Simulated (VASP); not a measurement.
Geometry relaxation, with input and output: Hf3SnS4 (part 5 of 5)

Continued. System: Hf3SnS4 (P1, 8 atoms in the cell). Method: Kohn-Sham DFT of a periodic cell, PBE, VASP PAW PBE potentials, recommended, no spin polarisation (VASP 6.6.1); cutoff 520 eV, 7×7×2 k-mesh, Gaussian smearing of 0.15 eV. The structure was built on a prototype by a generator; it need not be a known phase.

Geometry of the input (Å; fractional positions):
```
3.6619  -0.0247  0.0161
-1.8524  3.1422  0.0128
0.0791  0.1183  17.5923
Hf 0.0099  0.0405  0.0142
Hf 0.5768  0.3260  0.6215
Hf 0.3488  0.6823  0.3700
Sn 0.0008  0.9944  0.5018
S  0.6221  0.3509  0.9225
S  0.3677  0.7057  0.0859
S  0.4169  0.7055  0.6994
S  0.6787  0.4136  0.2812
```

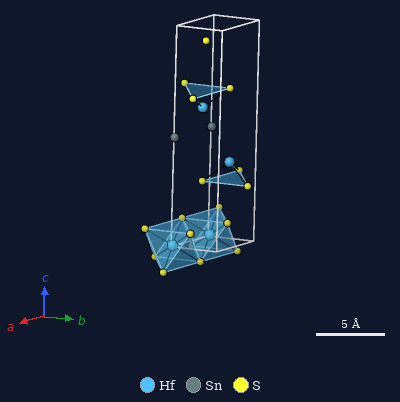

The geometry at step 16, counting from 0 (polyhedral view of the cell of the calculation, seen at an oblique angle; polyhedra are completed across the faces of the cell).

**CONTCAR**
```
Hf3SnS4
   1.00000000000000
     3.6142399648315551   -0.0012055888391388   -0.0338594403703515
    -1.8089797295126140    3.1300271365875187    0.0382148316304703
    -0.1562216114528224    0.1113867917998804   17.4950944067070502
  Hf              Sn              S
     3     1     4
Direct
     0.0010491195343360    0.0354671780174267    0.0067286080200205
     0.6748703359262576    0.3474843465876869    0.6222632790981595
     0.3330989228284456    0.6978615614090351    0.3682328632662215
     0.0054105534499319    0.0235132081014896    0.4952143074448581
     0.6628086624443761    0.3744795853989304    0.9233553871750172
     0.3369164663720964    0.6953519776356960    0.0901692755499792
     0.3460737123756731    0.6739554964604203    0.7007193175217905
     0.6615366170688777    0.3708762763893185    0.2898206119239478

  0.00000000E+00  0.00000000E+00  0.00000000E+00
  0.00000000E+00  0.00000000E+00  0.00000000E+00
  0.00000000E+00  0.00000000E+00  0.00000000E+00
  0.00000000E+00  0.00000000E+00  0.00000000E+00
  0.00000000E+00  0.00000000E+00  0.00000000E+00
  0.00000000E+00  0.00000000E+00  0.00000000E+00
  0.00000000E+00  0.00000000E+00  0.00000000E+00
  0.00000000E+00  0.00000000E+00  0.00000000E+00
```

**Trajectory as extended XYZ (Å, eV, eV/Å), 23 of the 33 frames kept, from step=0 to step=32**
```
8
Lattice="3.6619 -0.0247 0.0161 -1.8524 3.1422 0.0128 0.0791 0.1183 17.5923" Properties=species:S:1:pos:R:3:forces:R:3 step=0 energy=-58.31712
Hf   -0.0378    0.1289    0.2504    0.6865   0.0801  -2.7849
Hf    1.5576    1.0837   10.9473    2.5742  -0.8546  -1.0828
Hf    0.0427    2.1789    6.5239   -0.3479   0.4934  -0.6858
Sn   -1.7994    3.1840    8.8411   -0.4706   0.1713  -1.4109
S     1.7011    1.1964   16.2433    0.7778   0.3201   0.9028
S     0.0462    2.2186    1.5253   -1.4607  -0.4025   1.8388
S     0.2752    2.2893   12.3199   -2.3259   0.7525   1.7183
S     1.7413    1.3162    4.9630    0.5666  -0.5604   1.5045
8
Lattice="3.6793 -0.0456 -0.1404 -1.8798 3.1808 0.1069 -0.6725 0.2028 17.6382" Properties=species:S:1:pos:R:3:forces:R:3 step=1 energy=-59.21233
Hf   -0.0104    0.1345    0.1172   -0.3077  -0.1249   0.4209
Hf    1.2188    1.0942   10.8585    0.5991   1.0937   1.4411
Hf   -0.2637    2.2532    6.5182    0.2652   0.2594  -0.3857
Sn    1.4555    3.2273    8.7500   -0.3269   0.1040  -1.0238
S     1.0447    1.2905   16.2635    0.0192   0.3840  -0.0091
S    -0.1058    2.2266    1.6300    0.2869  -0.2559  -0.4472
S    -0.3790    2.4046   12.4413   -0.1442  -1.0155  -0.9615
S     1.5550    1.3147    4.9802   -0.3917  -0.4447   0.9654
8
Lattice="3.6053 -0.0177 -0.1303 -1.8193 3.1132 0.0800 -0.6238 0.0775 17.2988" Properties=species:S:1:pos:R:3:forces:R:3 step=3 energy=-59.50293
Hf   -0.0213    0.1263    0.1021   -0.2934  -0.1691   0.7175
Hf    1.2650    1.0544   10.6967    0.5310   0.8447   0.1624
Hf   -0.2249    2.1850    6.3555    0.0596   0.3882   0.2737
Sn    1.4502    3.1308    8.5105    0.0065   0.2088  -0.1376
S     1.0748    1.1856   15.9570   -0.0797   0.2123  -0.9118
S    -0.0836    2.1655    1.5832    0.3559  -0.0562   0.1739
S    -0.3527    2.2391   12.1596   -0.2477  -0.8323   0.1171
S     1.5356    1.2479    4.9345   -0.3321  -0.5963  -0.3953
8
Lattice="3.6156 -0.0212 -0.1276 -1.8273 3.1220 0.0814 -0.6106 0.0934 17.3469" Properties=species:S:1:pos:R:3:forces:R:3 step=4 energy=-59.51157
Hf   -0.0204    0.1273    0.1079   -0.3025  -0.1550   0.5856
Hf    1.2674    1.0598   10.7225    0.5718   0.8702   0.3079
Hf   -0.2223    2.1929    6.3793    0.0672   0.3812   0.1701
Sn    1.4619    3.1429    8.5482   -0.0430   0.1893  -0.2859
S     1.0881    1.1983   16.0009   -0.0231   0.2358  -0.7318
S    -0.0828    2.1742    1.5872    0.3174  -0.0833   0.1213
S    -0.3390    2.2600   12.1972   -0.2782  -0.8573  -0.0194
S     1.5434    1.2576    4.9406   -0.3096  -0.5809  -0.1477
8
Lattice="3.6297 0.0021 -0.0981 -1.8148 3.1316 0.0486 -0.4680 -0.0099 17.4512" Properties=species:S:1:pos:R:3:forces:R:3 step=6 energy=-59.67508
Hf   -0.0382    0.1168    0.1214   -0.1167  -0.0684   0.1834
Hf    1.4315    1.0771   10.8319    0.3566  -0.0061  -0.2765
Hf   -0.1518    2.1996    6.4004   -0.3053   0.2035   0.0338
Sn    3.3614    0.0065    8.5000    0.1408   0.2062   0.4791
S     1.2407    1.1437   16.0741    0.0092  -0.0662  -0.0109
S    -0.0448    2.1674    1.5981    0.0999   0.1505  -0.1848
S    -0.2605    2.1406   12.2515   -0.2981  -0.0302  -0.0655
S     1.5814    1.2027    5.0029    0.1136  -0.3893  -0.1586
8
Lattice="3.6289 -0.0064 -0.0897 -1.8213 3.1321 0.0618 -0.4278 0.0878 17.4376" Properties=species:S:1:pos:R:3:forces:R:3 step=7 energy=-59.71805
Hf   -0.0470    0.1125    0.1329   -0.0928  -0.0585  -0.0810
Hf    1.4815    1.1436   10.8272    0.1122   0.0250  -0.1442
Hf   -0.1554    2.2475    6.4085   -0.1465  -0.1038   0.0667
Sn    3.3847    0.0584    8.5158    0.0957   0.1704   0.2802
S     1.2767    1.2295   16.0659    0.0652   0.0415   0.0986
S    -0.0391    2.1786    1.6028    0.0248   0.0264  -0.0400
S    -0.2573    2.1940   12.2495   -0.0709  -0.0858  -0.0776
S     1.5923    1.1994    5.0065    0.0121  -0.0152  -0.1027
8
Lattice="3.6166 -0.0077 -0.0784 -1.8161 3.1345 0.0578 -0.3730 0.0974 17.4072" Properties=species:S:1:pos:R:3:forces:R:3 step=9 energy=-59.73245
Hf   -0.0550    0.1078    0.1303   -0.0475  -0.0108  -0.0195
Hf    1.5261    1.1563   10.8057    0.0467  -0.0608  -0.0281
Hf   -0.1477    2.2501    6.4029   -0.0831  -0.1092   0.0701
Sn    3.4055    0.0753    8.5301    0.0313   0.1054   0.0675
S     1.3259    1.2424   16.0473    0.0971   0.0471  -0.0229
S    -0.0318    2.1826    1.5984   -0.0590  -0.0004   0.0216
S    -0.2305    2.1908   12.2232    0.0093   0.0028  -0.0272
S     1.6024    1.1940    4.9972    0.0053   0.0260  -0.0617
8
Lattice="3.6123 -0.0074 -0.0752 -1.8136 3.1353 0.0550 -0.3576 0.0907 17.3978" Properties=species:S:1:pos:R:3:forces:R:3 step=10 energy=-59.73371
Hf   -0.0569    0.1066    0.1281   -0.0381  -0.0027   0.0263
Hf    1.5369    1.1539   10.7985    0.0420  -0.0958   0.0023
Hf   -0.1445    2.2461    6.4000   -0.0849  -0.0813   0.0738
Sn    3.4105    0.0759    8.5336    0.0214   0.0966   0.0024
S     1.3398    1.2381   16.0416    0.1033   0.0375  -0.0765
S    -0.0298    2.1829    1.5964   -0.0782   0.0024   0.0280
S    -0.2213    2.1841   12.2141    0.0208   0.0412  -0.0056
S     1.6049    1.1924    4.9935    0.0137   0.0020  -0.0509
8
Lattice="3.6167 -0.0019 -0.0684 -1.8111 3.1385 0.0517 -0.3240 0.0909 17.4352" Properties=species:S:1:pos:R:3:forces:R:3 step=12 energy=-59.73740
Hf    3.5545    0.1024    0.0588   -0.0031   0.0080   0.0232
Hf    1.5693    1.1551   10.8216    0.0371  -0.0633   0.0752
Hf   -0.1382    2.2429    6.4200   -0.0697  -0.0253  -0.0375
Sn   -0.1812    0.0945    8.6359    0.0023   0.0644  -0.0616
S     1.3830    1.2472   16.0773    0.0726   0.0112   0.0069
S    -0.0276    2.1876    1.6009   -0.0776  -0.0005  -0.0643
S    -0.1963    2.1868   12.2374    0.0117   0.0366  -0.0648
S     1.6193    1.1965    5.0017    0.0267  -0.0312   0.1228
8
Lattice="3.6161 -0.0024 -0.0689 -1.8112 3.1382 0.0519 -0.3265 0.0907 17.4314" Properties=species:S:1:pos:R:3:forces:R:3 step=13 energy=-59.73743
Hf   -0.0618    0.1045    0.1272   -0.0085   0.0080   0.0261
Hf    1.5667    1.1549   10.8192    0.0394  -0.0698   0.0710
Hf   -0.1387    2.2431    6.4181   -0.0724  -0.0303  -0.0268
Sn   -0.1828    0.0934    8.6334    0.0040   0.0684  -0.0593
S     1.3795    1.2463   16.0738    0.0767   0.0133  -0.0026
S    -0.0277    2.1871    1.6004   -0.0772   0.0025  -0.0544
S    -0.1983    2.1863   12.2350    0.0114   0.0375  -0.0602
S     1.6181    1.1961    5.0008    0.0268  -0.0296   0.1062
8
Lattice="3.6154 0.0037 -0.0631 -1.8054 3.1264 0.0525 -0.2984 0.1094 17.4314" Properties=species:S:1:pos:R:3:forces:R:3 step=15 energy=-59.74130
Hf    3.5488    0.1066    0.0653    0.0296   0.0171  -0.0298
Hf    1.5947    1.1581   10.8251    0.0322   0.0305  -0.0196
Hf   -0.1374    2.2354    6.4243   -0.0395  -0.0218  -0.0293
Sn   -0.1653    0.1164    8.6363   -0.0240   0.0061  -0.0709
S     1.4197    1.2676   16.0749    0.0095   0.0125   0.0047
S    -0.0305    2.1834    1.6005   -0.0381  -0.0054  -0.0038
S    -0.1753    2.1954   12.2313    0.0106  -0.0484   0.0502
S     1.6305    1.1986    5.0065    0.0197   0.0095   0.0986
8
Lattice="3.6129 0.0025 -0.0585 -1.8053 3.1257 0.0491 -0.2760 0.1034 17.4355" Properties=species:S:1:pos:R:3:forces:R:3 step=16 energy=-59.74290
Hf    3.5469    0.1058    0.0687    0.0241   0.0140  -0.0198
Hf    1.6103    1.1531   10.8290    0.0341   0.0114  -0.0122
Hf   -0.1343    2.2296    6.4243   -0.0288  -0.0009   0.0069
Sn   -0.1547    0.1164    8.6354   -0.0171   0.0092  -0.0426
S     1.4417    1.2625   16.0801    0.0109  -0.0055  -0.0059
S    -0.0328    2.1818    1.5995   -0.0378   0.0052  -0.0007
S    -0.1600    2.1882   12.2347   -0.0026  -0.0272   0.0374
S     1.6368    1.1957    5.0145    0.0172  -0.0061   0.0369
8
Lattice="3.6106 0.0013 -0.0542 -1.8052 3.1250 0.0460 -0.2552 0.0979 17.4393" Properties=species:S:1:pos:R:3:forces:R:3 step=17 energy=-59.74349
Hf    3.5451    0.1050    0.0717    0.0122   0.0149  -0.0125
Hf    1.6248    1.1484   10.8325    0.0387   0.0016  -0.0137
Hf   -0.1314    2.2242    6.4243   -0.0273   0.0111   0.0522
Sn   -0.1448    0.1164    8.6345   -0.0107  -0.0024  -0.0153
S     1.4622    1.2576   16.0849    0.0217  -0.0147  -0.0196
S    -0.0350    2.1803    1.5985   -0.0393   0.0178   0.0054
S    -0.1457    2.1816   12.2378   -0.0070  -0.0064   0.0250
S     1.6427    1.1931    5.0220    0.0118  -0.0220  -0.0214
8
Lattice="3.6137 -0.0012 -0.0498 -1.8088 3.1298 0.0439 -0.2335 0.0990 17.4678" Properties=species:S:1:pos:R:3:forces:R:3 step=19 energy=-59.74460
Hf    3.5490    0.1037    0.0748    0.0060   0.0175  -0.0101
Hf    1.6433    1.1491   10.8516    0.0358  -0.0045   0.0348
Hf   -0.1297    2.2252    6.4362   -0.0112   0.0111   0.0365
Sn   -0.1349    0.1196    8.6456   -0.0051  -0.0116   0.0174
S     1.4862    1.2596   16.1124    0.0260  -0.0119   0.0296
S    -0.0391    2.1834    1.6009   -0.0356   0.0091  -0.0492
S    -0.1318    2.1828   12.2600   -0.0103   0.0101  -0.0523
S     1.6513    1.1927    5.0361   -0.0056  -0.0199  -0.0067
8
Lattice="3.6157 -0.0029 -0.0468 -1.8113 3.1330 0.0426 -0.2190 0.0998 17.4869" Properties=species:S:1:pos:R:3:forces:R:3 step=20 energy=-59.74415
Hf    3.5516    0.1028    0.0769    0.0023   0.0162  -0.0023
Hf    1.6557    1.1495   10.8643    0.0369  -0.0122   0.0565
Hf   -0.1286    2.2259    6.4441    0.0075   0.0127   0.0245
Sn   -0.1284    0.1218    8.6530   -0.0065  -0.0180   0.0473
S     1.5021    1.2610   16.1308    0.0285  -0.0097   0.0584
S    -0.0418    2.1854    1.6024   -0.0391   0.0097  -0.0860
S    -0.1225    2.1837   12.2748   -0.0133   0.0182  -0.1064
S     1.6571    1.1925    5.0455   -0.0164  -0.0169   0.0081
8
Lattice="3.6138 -0.0014 -0.0495 -1.8091 3.1301 0.0438 -0.2322 0.0991 17.4695" Properties=species:S:1:pos:R:3:forces:R:3 step=22 energy=-59.74458
Hf    3.5492    0.1036    0.0750    0.0067   0.0180  -0.0088
Hf    1.6444    1.1491   10.8527    0.0417  -0.0105   0.0313
Hf   -0.1296    2.2253    6.4369   -0.0149   0.0088   0.0357
Sn   -0.1344    0.1198    8.6462   -0.0074   0.0002   0.0223
S     1.4876    1.2597   16.1141    0.0300  -0.0117   0.0300
S    -0.0393    2.1835    1.6010   -0.0401   0.0084  -0.0510
S    -0.1309    2.1829   12.2614   -0.0102   0.0086  -0.0546
S     1.6518    1.1927    5.0369   -0.0058  -0.0217  -0.0047
8
Lattice="3.6143 -0.0022 -0.0478 -1.8100 3.1306 0.0441 -0.2237 0.1054 17.4731" Properties=species:S:1:pos:R:3:forces:R:3 step=23 energy=-59.74505
Hf    3.5502    0.1038    0.0760    0.0009   0.0171  -0.0057
Hf    1.6525    1.1524   10.8566    0.0283   0.0055   0.0208
Hf   -0.1292    2.2272    6.4404   -0.0014  -0.0020   0.0228
Sn   -0.1307    0.1239    8.6474   -0.0020  -0.0202   0.0379
S     1.4975    1.2653   16.1190    0.0237  -0.0024   0.0240
S    -0.0419    2.1847    1.6006   -0.0326   0.0035  -0.0494
S    -0.1257    2.1869   12.2640   -0.0042   0.0049  -0.0539
S     1.6548    1.1933    5.0405   -0.0128  -0.0063   0.0035
8
Lattice="3.6153 -0.0039 -0.0438 -1.8119 3.1319 0.0446 -0.2048 0.1195 17.4811" Properties=species:S:1:pos:R:3:forces:R:3 step=25 energy=-59.74542
Hf   -0.0630    0.1080    0.1220    0.0015   0.0059   0.0070
Hf    1.6704    1.1597   10.8654    0.0109   0.0140  -0.0088
Hf   -0.1284    2.2315    6.4482    0.0164  -0.0150  -0.0052
Sn   -0.1225    0.1331    8.6501   -0.0033  -0.0211   0.0754
S     1.5195    1.2775   16.1301    0.0147   0.0240  -0.0019
S    -0.0475    2.1871    1.5997   -0.0234  -0.0152  -0.0336
S    -0.1139    2.1958   12.2698    0.0133  -0.0117  -0.0418
S     1.6613    1.1947    5.0486   -0.0299   0.0192   0.0088
8
Lattice="3.6138 -0.0032 -0.0413 -1.8105 3.1306 0.0429 -0.1925 0.1171 17.4771" Properties=species:S:1:pos:R:3:forces:R:3 step=26 energy=-59.74592
Hf   -0.0623    0.1090    0.1213   -0.0063   0.0024  -0.0017
Hf    1.6807    1.1583   10.8642    0.0098   0.0071  -0.0305
Hf   -0.1253    2.2290    6.4478    0.0141  -0.0072  -0.0023
Sn   -0.1170    0.1324    8.6495    0.0013  -0.0309   0.0670
S     1.5330    1.2759   16.1278    0.0077   0.0229  -0.0237
S    -0.0496    2.1863    1.5965   -0.0152  -0.0079  -0.0003
S    -0.1047    2.1926   12.2648    0.0096  -0.0021  -0.0066
S     1.6641    1.1936    5.0501   -0.0211   0.0157  -0.0018
8
Lattice="3.6128 -0.0015 -0.0361 -1.8085 3.1295 0.0393 -0.1674 0.1112 17.4811" Properties=species:S:1:pos:R:3:forces:R:3 step=28 energy=-59.74644
Hf   -0.0614    0.1109    0.1199   -0.0157  -0.0007  -0.0108
Hf    1.7021    1.1556   10.8686    0.0193   0.0002  -0.0391
Hf   -0.1183    2.2249    6.4511   -0.0113   0.0073   0.0065
Sn   -0.1055    0.1296    8.6548    0.0065  -0.0326   0.0384
S     1.5607    1.2727   16.1334   -0.0030   0.0122  -0.0394
S    -0.0525    2.1855    1.5924    0.0032   0.0002   0.0260
S    -0.0858    2.1869   12.2642   -0.0025   0.0098   0.0182
S     1.6708    1.1921    5.0559    0.0034   0.0036   0.0001
8
Lattice="3.6139 0.0015 -0.0277 -1.8065 3.1297 0.0332 -0.1261 0.1004 17.5044" Properties=species:S:1:pos:R:3:forces:R:3 step=29 energy=-59.74642
Hf   -0.0604    0.1135    0.1179   -0.0207  -0.0093  -0.0178
Hf    1.7374    1.1514   10.8848    0.0307  -0.0231  -0.0082
Hf   -0.1056    2.2196    6.4621   -0.0454   0.0361  -0.0028
Sn   -0.0861    0.1235    8.6723    0.0015  -0.0302  -0.0171
S     1.6064    1.2673   16.1564   -0.0123  -0.0125  -0.0158
S    -0.0558    2.1854    1.5888    0.0242   0.0246   0.0197
S    -0.0545    2.1787   12.2760   -0.0281   0.0367   0.0073
S     1.6830    1.1907    5.0691    0.0501  -0.0223   0.0348
8
Lattice="3.6131 -0.0007 -0.0338 -1.8080 3.1296 0.0376 -0.1560 0.1082 17.4876" Properties=species:S:1:pos:R:3:forces:R:3 step=31 energy=-59.74665
Hf   -0.0611    0.1116    0.1194   -0.0164  -0.0031  -0.0117
Hf    1.7118    1.1544   10.8731    0.0301  -0.0054  -0.0387
Hf   -0.1148    2.2234    6.4541   -0.0247   0.0193   0.0024
Sn   -0.1001    0.1279    8.6597    0.0003  -0.0325   0.0314
S     1.5733    1.2712   16.1397   -0.0040   0.0019  -0.0322
S    -0.0534    2.1855    1.5914    0.0097   0.0095   0.0273
S    -0.0771    2.1846   12.2674   -0.0147   0.0156   0.0173
S     1.6742    1.1917    5.0595    0.0198  -0.0053   0.0043
8
Lattice="3.6142 -0.0012 -0.0339 -1.8090 3.1300 0.0382 -0.1562 0.1114 17.4951" Properties=species:S:1:pos:R:3:forces:R:3 step=32 energy=-59.74691
Hf   -0.0614    0.1118    0.1190   -0.0105  -0.0062  -0.0059
Hf    1.7133    1.1561   10.8770    0.0142  -0.0065  -0.0040
Hf   -0.1160    2.2249    6.4577   -0.0134   0.0123  -0.0005
Sn   -0.1003    0.1288    8.6645   -0.0018  -0.0212   0.0154
S     1.5739    1.2742   16.1461   -0.0064   0.0045  -0.0202
S    -0.0543    2.1861    1.5927    0.0122   0.0073   0.0038
S    -0.0778    2.1871   12.2732   -0.0057   0.0083  -0.0041
S     1.6748    1.1923    5.0622    0.0115   0.0015   0.0155
```

**Results in brief**

```json
{"quantity": "outcome", "value": "converged"}
{"quantity": "space group (tolerance 0.01 Å)", "value": "P1 (1)"}
{"quantity": "electrons treated", "value": "68"}
{"quantity": "free energy", "value": "−59.7469 eV"}
{"quantity": "gap on the k-point mesh", "value": "none (metallic)"}
{"quantity": "pressure", "value": "0.05 GPa"}
{"quantity": "final volume", "value": "197.85 Å³"}
{"quantity": "largest force (length of the vector) at the end", "value": "0.026 eV/Å"}
{"quantity": "final cell", "value": "a = 3.614 Å, b = 3.615 Å, c = 17.496 Å, α = 88.82°, β = 91.05°, γ = 120.05°"}
{"quantity": "wall time", "value": "12 min (CPU time 50 min)"}
{"quantity": "peak memory", "value": "0.38 GiB"}
```

**Notes**

Spin–orbit coupling is left out, which matters for Hf.

Hardware: 4 MPI ranks of Intel Xeon Platinum 8488C (Sapphire Rapids). The host was shared with other jobs.

A closer look at the VASP input:

There is a warning in the output of the VASP run above:

```
You have a (more or less) 'small supercell' and for smaller cells
it is recommended to use the reciprocal-space projection scheme!
The real-space optimization is not efficient for small cells and it
is also less accurate ...
Therefore, set LREAL=.FALSE. in the INCAR file.
```

LREAL = Auto evaluates the projectors on a real-space grid. That approximation is meant to save time in large cells, and LREAL = .FALSE. avoids its error.

So the calculation was run again with this line in the INCAR, and nothing else changed:

```
LREAL = .FALSE.
```

The warning no longer appears.

|  | first run | second run |
| --- | --- | --- |
| energy per atom, σ → 0 (eV) | -7.4649 | -7.4642 |
| relaxed volume per atom (Å³) | 24.73 | 24.75 |
| relaxed length of the first cell vector (Å) | 3.614 | 3.614 |
| relaxed length of the second cell vector (Å) | 3.615 | 3.614 |
| relaxed length of the third cell vector (Å) | 17.496 | 17.512 |

Here the values hardly move, which could only be known by checking.

Both runs used VASP 6.6.1, the later one in a build with local bug fixes. The second took 29 min on one core of an Intel Xeon 6975P-C, on a shared host.

Launch command:

```sh
cat potpaw_PBE.64/Hf_pv/POTCAR potpaw_PBE.64/Sn_d/POTCAR potpaw_PBE.64/S/POTCAR > POTCAR
mpirun -np 4 vasp_std > vasp.out
```
